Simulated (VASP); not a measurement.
**Ga4AsP3: geometry relaxation (part 7 of 9)**

Ga4AsP3 (Cm, 8 atoms in the cell); Kohn-Sham DFT of a periodic cell, PBEsol, VASP PAW PBE potentials, recommended, no spin polarisation (VASP 6.6.1); cutoff 200 eV, 7×7×4 k-mesh, Gaussian smearing of 0.02 eV. 

Geometry of the input (Å; fractional positions):
```
-2.7631  2.7631  0.0000
-2.7631  -5.5263  2.7631
2.7631  2.7631  5.5263
Ga 0.0000  0.0000  0.0000
Ga 0.7500  0.5000  0.2500
Ga 0.5000  0.0000  0.5000
Ga 0.2500  0.5000  0.7500
As 0.5625  0.1250  0.1875
P  0.3125  0.6250  0.4375
P  0.0625  0.1250  0.6875
P  0.8125  0.6250  0.9375
```

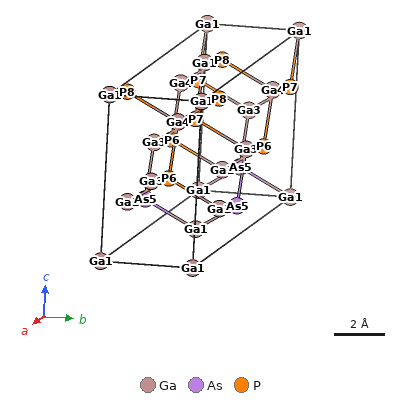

The structure as given in the input (ball-and-stick view of the cell 2 times as large as that of the calculation, set on its symmetry axes, seen slightly off an axis; atoms are numbered from 1 in the order of the input).

Parts of OUTCAR, continued
```
 k-point     2 :       0.1429   -0.0000    0.0000
  band No.  band energies     occupation
      1     -12.0887      2.00000
      2     -12.0684      2.00000
      3     -12.0459      2.00000
      4     -12.0316      2.00000
      5     -12.0245      2.00000
      6     -12.0110      2.00000
      7     -11.9940      2.00000
      8     -11.9871      2.00000
      9     -11.9742      2.00000
     10     -11.9675      2.00000
     11     -11.9617      2.00000
     12     -11.9354      2.00000
     13     -11.9265      2.00000
     14     -11.9121      2.00000
     15     -11.8982      2.00000
     16     -11.8901      2.00000
     17     -11.8708      2.00000
     18     -11.8490      2.00000
     19     -11.8251      2.00000
     20     -11.8146      2.00000
     21      -8.3639      2.00000
     22      -6.8452      2.00000
     23      -6.5783      2.00000
     24      -6.4311      2.00000
     25      -2.7366      2.00000
     26      -2.6119      2.00000
     27      -2.5095      2.00000
     28       0.2040      2.00000
     29       0.2828      2.00000
     30       1.0260      2.00000
     31       1.2655      2.00000
     32       1.4297      2.00000
     33       1.7318      2.00000
     34       2.0500      2.00000
     35       2.8594      2.00000
     36       3.1050      2.00000
     37       4.9562      0.00000
     38       5.3193      0.00000
     39       6.3376      0.00000
     40       6.5794      0.00000
     41       7.4109      0.00000
     42       7.4702      0.00000
     43       7.6327      0.00000

 k-point     3 :       0.2857   -0.0000    0.0000
  band No.  band energies     occupation
      1     -12.1011      2.00000
      2     -12.0788      2.00000
      3     -12.0666      2.00000
      4     -12.0435      2.00000
      5     -12.0327      2.00000
      6     -12.0111      2.00000
      7     -12.0091      2.00000
      8     -11.9875      2.00000
      9     -11.9803      2.00000
     10     -11.9703      2.00000
     11     -11.9648      2.00000
     12     -11.9535      2.00000
     13     -11.9457      2.00000
     14     -11.9079      2.00000
     15     -11.8969      2.00000
     16     -11.8844      2.00000
     17     -11.8731      2.00000
     18     -11.8542      2.00000
     19     -11.8327      2.00000
     20     -11.8237      2.00000
     21      -7.9132      2.00000
     22      -6.6452      2.00000
     23      -6.4053      2.00000
     24      -6.2954      2.00000
     25      -2.7776      2.00000
     26      -2.6363      2.00000
     27      -2.5517      2.00000
     28      -0.2429      2.00000
     29      -0.1755      2.00000
     30       0.0379      2.00000
     31       0.3110      2.00000
     32       1.0175      2.00000
     33       1.4514      2.00000
     34       1.6290      2.00000
     35       1.9539      2.00000
     36       2.6811      2.00000
     37       5.7446      0.00000
     38       5.7855      0.00000
     39       6.4821      0.00000
     40       6.9077      0.00000
     41       7.3293      0.00000
     42       7.6035      0.00000
     43       7.8693      0.00000

 k-point     4 :       0.4286   -0.0000    0.0000
  band No.  band energies     occupation
      1     -12.0792      2.00000
      2     -12.0754      2.00000
      3     -12.0569      2.00000
      4     -12.0451      2.00000
      5     -12.0240      2.00000
      6     -12.0106      2.00000
      7     -11.9976      2.00000
      8     -11.9863      2.00000
      9     -11.9705      2.00000
     10     -11.9575      2.00000
     11     -11.9449      2.00000
     12     -11.9299      2.00000
     13     -11.9190      2.00000
     14     -11.9067      2.00000
     15     -11.8997      2.00000
     16     -11.8873      2.00000
     17     -11.8684      2.00000
     18     -11.8569      2.00000
     19     -11.8387      2.00000
     20     -11.8076      2.00000
     21      -7.2615      2.00000
     22      -6.6208      2.00000
     23      -6.3568      2.00000
     24      -6.2216      2.00000
     25      -2.8347      2.00000
     26      -2.7146      2.00000
     27      -2.5379      2.00000
     28      -1.6269      2.00000
     29      -0.1388      2.00000
     30       0.1114      2.00000
     31       0.3021      2.00000
     32       0.8514      2.00000
     33       1.0156      2.00000
     34       1.2624      2.00000
     35       1.4764      2.00000
     36       2.1098      2.00000
     37       5.7758      0.00000
     38       6.1289      0.00000
     39       6.5734      0.00000
     40       6.9040      0.00000
     41       7.5267      0.00000
     42       7.6459      0.00000
     43       8.0158      0.00000

 k-point     5 :       0.0000    0.1429    0.0000
  band No.  band energies     occupation
      1     -12.1140      2.00000
      2     -12.0545      2.00000
      3     -12.0539      2.00000
      4     -12.0530      2.00000
      5     -12.0253      2.00000
      6     -11.9996      2.00000
      7     -11.9895      2.00000
      8     -11.9813      2.00000
      9     -11.9786      2.00000
     10     -11.9577      2.00000
     11     -11.9513      2.00000
     12     -11.9495      2.00000
     13     -11.9330      2.00000
     14     -11.9001      2.00000
     15     -11.8912      2.00000
     16     -11.8856      2.00000
     17     -11.8358      2.00000
     18     -11.8296      2.00000
     19     -11.8122      2.00000
     20     -11.8088      2.00000
     21      -8.4677      2.00000
     22      -7.0442      2.00000
     23      -6.7290      2.00000
     24      -6.4282      2.00000
     25      -2.6916      2.00000
     26      -2.6049      2.00000
     27      -2.5342      2.00000
     28       0.3707      2.00000
     29       0.8501      2.00000
     30       1.2009      2.00000
     31       1.7752      2.00000
     32       2.2999      2.00000
     33       2.3272      2.00000
     34       2.3473      2.00000
     35       3.2139      2.00000
     36       3.2481      2.00000
     37       4.2975      0.00000
     38       4.4641      0.00000
     39       5.2555      0.00000
     40       5.6946      0.00000
     41       6.7597      0.00000
     42       7.1707      0.00000
     43       7.1834      0.00000

 [... the levels of 18 k-points are left out ...]

 k-point    24 :       0.0000    0.1429    0.2500
  band No.  band energies     occupation
      1     -12.0997      2.00000
      2     -12.0746      2.00000
      3     -12.0594      2.00000
      4     -12.0494      2.00000
      5     -12.0425      2.00000
      6     -12.0192      2.00000
      7     -12.0151      2.00000
      8     -11.9971      2.00000
      9     -11.9879      2.00000
     10     -11.9830      2.00000
     11     -11.9726      2.00000
     12     -11.9723      2.00000
     13     -11.9442      2.00000
     14     -11.9410      2.00000
     15     -11.9157      2.00000
     16     -11.9056      2.00000
     17     -11.8764      2.00000
     18     -11.8744      2.00000
     19     -11.8450      2.00000
     20     -11.8338      2.00000
     21      -8.2864      2.00000
     22      -7.3425      2.00000
     23      -6.9690      2.00000
     24      -6.1950      2.00000
     25      -2.9091      2.00000
     26      -2.4016      2.00000
     27      -1.7083      2.00000
     28      -0.0996      2.00000
     29       1.1823      2.00000
     30       1.2467      2.00000
     31       1.3851      2.00000
     32       1.7964      2.00000
     33       1.9938      2.00000
     34       2.2629      2.00000
     35       2.6908      2.00000
     36       2.8023      2.00000
     37       5.2186      0.00000
     38       5.2750      0.00000
     39       5.3586      0.00000
     40       5.6089      0.00000
     41       7.5731      0.00000
     42       7.7305      0.00000
     43       8.1030      0.00000

 [... further k-points ...]

[... ionic steps 4 to 43 ...]

--------------------------------------- Ionic step       44  -------------------------------------------

 number of electron      72.0000031 magnetization

------------------------ aborting loop because EDIFF is reached ----------------------------------------

  FORCE on cell =-STRESS in cart. coord.  units (eV):
  Direction    XX          YY          ZZ          XY          YZ          ZX
  --------------------------------------------------------------------------------------
  -------------------------------------------------------------------------------------
  Total        0.0543441      0.0543441      0.0553568     -0.0011071      0.0007751      0.0007751
  in kB        0.6028991      0.6028991      0.6141332     -0.0122824      0.0085988      0.0085985
  external PRESSURE =       0.6066438 kB  Pullay stress =       0.0000000 kB

 VOLUME and BASIS-vectors are now :
 -----------------------------------------------------------------------------
  energy-cutoff  :      200.00
  volume of cell :      144.42
      direct lattice vectors                 reciprocal lattice vectors
    -2.623879887  2.623879887  0.000000000    -0.238202112  0.142912894  0.047653243
    -2.623317662 -5.247197549  2.623376128    -0.095289218 -0.095289218  0.095306486
     2.622812549  2.622812549  5.244674641     0.047663483  0.047663483  0.142997476

 POSITION                                       TOTAL-FORCE (eV/Angst)
 -----------------------------------------------------------------------------------
     -2.62479     -0.00091      7.80410         0.000101      0.000101     -0.000189
     -2.66681     -0.04293      2.66199        -0.002200     -0.002200     -0.001061
     -2.59273     -2.59273      5.27811        -0.000252     -0.000252     -0.001113
      0.01221      0.01221      5.23769         0.001334      0.001334     -0.001822
     -1.31590      1.30798      1.32203        -0.001207     -0.001207      0.001505
     -1.30691     -1.30691      3.95300         0.000685      0.000685      0.001347
      1.30819      1.30819      3.92838         0.001154      0.001154      0.000356
     -1.31132      1.31256      6.53210         0.000385      0.000385      0.000977
 -----------------------------------------------------------------------------------
    total drift:                                0.005120      0.005039     -0.015112

  FREE ENERGIE OF THE ION-ELECTRON SYSTEM (eV)
  ---------------------------------------------------
  free  energy   TOTEN  =       -39.5950764412 eV

  energy  without entropy=      -39.5950764412  energy(sigma->0) =      -39.59507644

--------------------------------------- Ionic step       45  -------------------------------------------

 number of electron      72.0000031 magnetization

------------------------ aborting loop because EDIFF is reached ----------------------------------------

  FORCE on cell =-STRESS in cart. coord.  units (eV):
  Direction    XX          YY          ZZ          XY          YZ          ZX
  --------------------------------------------------------------------------------------
  -------------------------------------------------------------------------------------
  Total        0.0114362      0.0114362      0.0114735     -0.0107570     -0.0017810     -0.0017810
  in kB        0.1268694      0.1268694      0.1272834     -0.1193344     -0.0197579     -0.0197583
  external PRESSURE =       0.1270074 kB  Pullay stress =       0.0000000 kB

 VOLUME and BASIS-vectors are now :
 -----------------------------------------------------------------------------
  energy-cutoff  :      200.00
  volume of cell :      144.42
      direct lattice vectors                 reciprocal lattice vectors
    -2.623941791  2.623941791  0.000000000    -0.238197388  0.142908627  0.047652525
    -2.623302163 -5.247243955  2.623422464    -0.095288761 -0.095288761  0.095305050
     2.622804706  2.622804706  5.244712847     0.047663749  0.047663749  0.142996311

 POSITION                                       TOTAL-FORCE (eV/Angst)
 -----------------------------------------------------------------------------------
     -2.62486     -0.00092      7.80416         0.002816      0.002816      0.002174
     -2.66687     -0.04293      2.66200         0.001867      0.001867      0.002101
     -2.59273     -2.59273      5.27825        -0.002940     -0.002940     -0.010266
      0.01222      0.01222      5.23769        -0.002609     -0.002609      0.005000
     -1.31591      1.30803      1.32202        -0.001686     -0.001686      0.001502
     -1.30693     -1.30693      3.95302         0.000843      0.000843      0.001583
      1.30814      1.30814      3.92843         0.002096      0.002096     -0.000579
     -1.31135      1.31259      6.53222        -0.000388     -0.000388     -0.001516
 -----------------------------------------------------------------------------------
    total drift:                                0.006581      0.006498     -0.007806

  FREE ENERGIE OF THE ION-ELECTRON SYSTEM (eV)
  ---------------------------------------------------
  free  energy   TOTEN  =       -39.5950758252 eV

  energy  without entropy=      -39.5950758252  energy(sigma->0) =      -39.59507583

--------------------------------------- Ionic step       46  -------------------------------------------

 number of electron      72.0000031 magnetization

 Free energy of the ion-electron system (eV)
  ---------------------------------------------------
  ext. energy  EPLUGINS =         0.00000000
  ---------------------------------------------------
  free energy    TOTEN  =       -39.59507620 eV

  energy without entropy =      -39.59507620  energy(sigma->0) =      -39.59507620

 E-fermi :   6.0471     XC(G=0): -10.6157

 val. band max:        5.9623537993   @ k =   0.0000   0.0000   0.0000
 cond. band min:       7.0861772212   @ k =   0.0000   0.4286   0.0000
 fundamental gap:      1.1238234219
 Fermi energy:         6.0471124236

 k-point     1 :       0.0000    0.0000    0.0000
  band No.  band energies     occupation
      1      -9.4268      2.00000
      2      -9.3947      2.00000
      3      -9.3706      2.00000
      4      -9.2866      2.00000
      5      -9.2856      2.00000
      6      -9.2515      2.00000
      7      -9.2231      2.00000
      8      -9.2142      2.00000
      9      -9.2103      2.00000
     10      -9.1989      2.00000
     11      -9.1774      2.00000
     12      -9.1502      2.00000
     13      -9.1472      2.00000
     14      -9.1417      2.00000
     15      -9.1266      2.00000
     16      -9.1198      2.00000
     17      -9.1030      2.00000
     18      -9.0683      2.00000
     19      -9.0447      2.00000
     20      -9.0278      2.00000
     21      -7.8435      2.00000
     22      -5.3624      2.00000
     23      -5.0201      2.00000
     24      -4.9428      2.00000
     25      -1.7000      2.00000
     26      -1.0022      2.00000
     27      -0.8791      2.00000
     28       1.9687      2.00000
     29       2.0479      2.00000
     30       3.2689      2.00000
     31       3.4876      2.00000
     32       4.5118      2.00000
     33       4.5537      2.00000
     34       5.8833      2.00000
     35       5.9268      2.00000
     36       5.9624      2.00000
     37       7.7071      0.00000
     38       7.9452      0.00000
     39       8.2041      0.00000
     40       8.5036      0.00000
     41       9.6343      0.00000
     42       9.6493      0.00000
     43       9.6737      0.00000

 k-point     2 :       0.1429   -0.0000    0.0000
  band No.  band energies     occupation
      1      -9.4222      2.00000
      2      -9.3992      2.00000
      3      -9.3726      2.00000
      4      -9.2980      2.00000
      5      -9.2734      2.00000
      6      -9.2446      2.00000
      7      -9.2346      2.00000
      8      -9.2209      2.00000
      9      -9.2124      2.00000
     10      -9.1885      2.00000
     11      -9.1769      2.00000
     12      -9.1527      2.00000
     13      -9.1462      2.00000
     14      -9.1377      2.00000
     15      -9.1352      2.00000
     16      -9.1240      2.00000
     17      -9.1042      2.00000
     18      -9.0779      2.00000
     19      -9.0440      2.00000
     20      -9.0343      2.00000
     21      -7.6149      2.00000
     22      -5.2621      2.00000
     23      -4.9482      2.00000
     24      -4.7459      2.00000
     25      -1.4772      2.00000
     26      -1.0198      2.00000
     27      -0.8745      2.00000
     28       1.6464      2.00000
     29       1.8261      2.00000
     30       2.7182      2.00000
     31       3.2216      2.00000
     32       3.4440      2.00000
     33       4.1787      2.00000
     34       4.4222      2.00000
     35       5.2805      2.00000
     36       5.6856      2.00000
     37       8.7378      0.00000
     38       9.1073      0.00000
     39       9.1807      0.00000
     40       9.5896      0.00000
     41       9.6766      0.00000
     42      10.0318      0.00000
     43      10.2558      0.00000
```

(Continued in part 8 of 9.)

Time and hardware: the PBEsol cell relaxation behind this (8 atoms in its input) took 28 min of wall time on 2 MPI ranks of Intel Xeon Platinum 8488C (Sapphire Rapids). Command: `mpirun -np 2 vasp_std > vasp.out`. The host was shared, so the time is rough.

A closer look at the VASP input:

A setting needs another look in the VASP run above. ENCUT = 200 eV lies below the default cutoff (ENMAX) of the Ga_d potential. An incomplete basis shows most in the stress, where it acts as a false pressure (Pulay stress), and so also in a relaxed cell. The usual choice for stresses is about 1.3 times the largest ENMAX.

The run was repeated with this line in the INCAR, all else as before:

```
ENCUT = 380
```

|  | first run | second run |
| --- | --- | --- |
| relaxed volume per atom (Å³) | 18.05 | 20.66 |
| relaxed length of the first cell vector (Å) | 3.711 | 3.881 |
| relaxed length of the second cell vector (Å) | 6.426 | 6.721 |
| relaxed length of the third cell vector (Å) | 6.424 | 6.720 |
| gap on the k mesh (eV) | 1.12 | 1.33 |

With the change the relaxed volume per atom grows by 2.61 Å³ (14 %) and the gap rises by 0.21 eV. As far as this setting goes, the second run's values are the better ones. The other settings and the input cell are as before, and weren't tested.

Both runs used VASP 6.6.1, the later one in a build with local bug fixes that don't change this comparison. The second took 84 min on one core of an Intel Xeon Platinum 8375C, on a shared host.
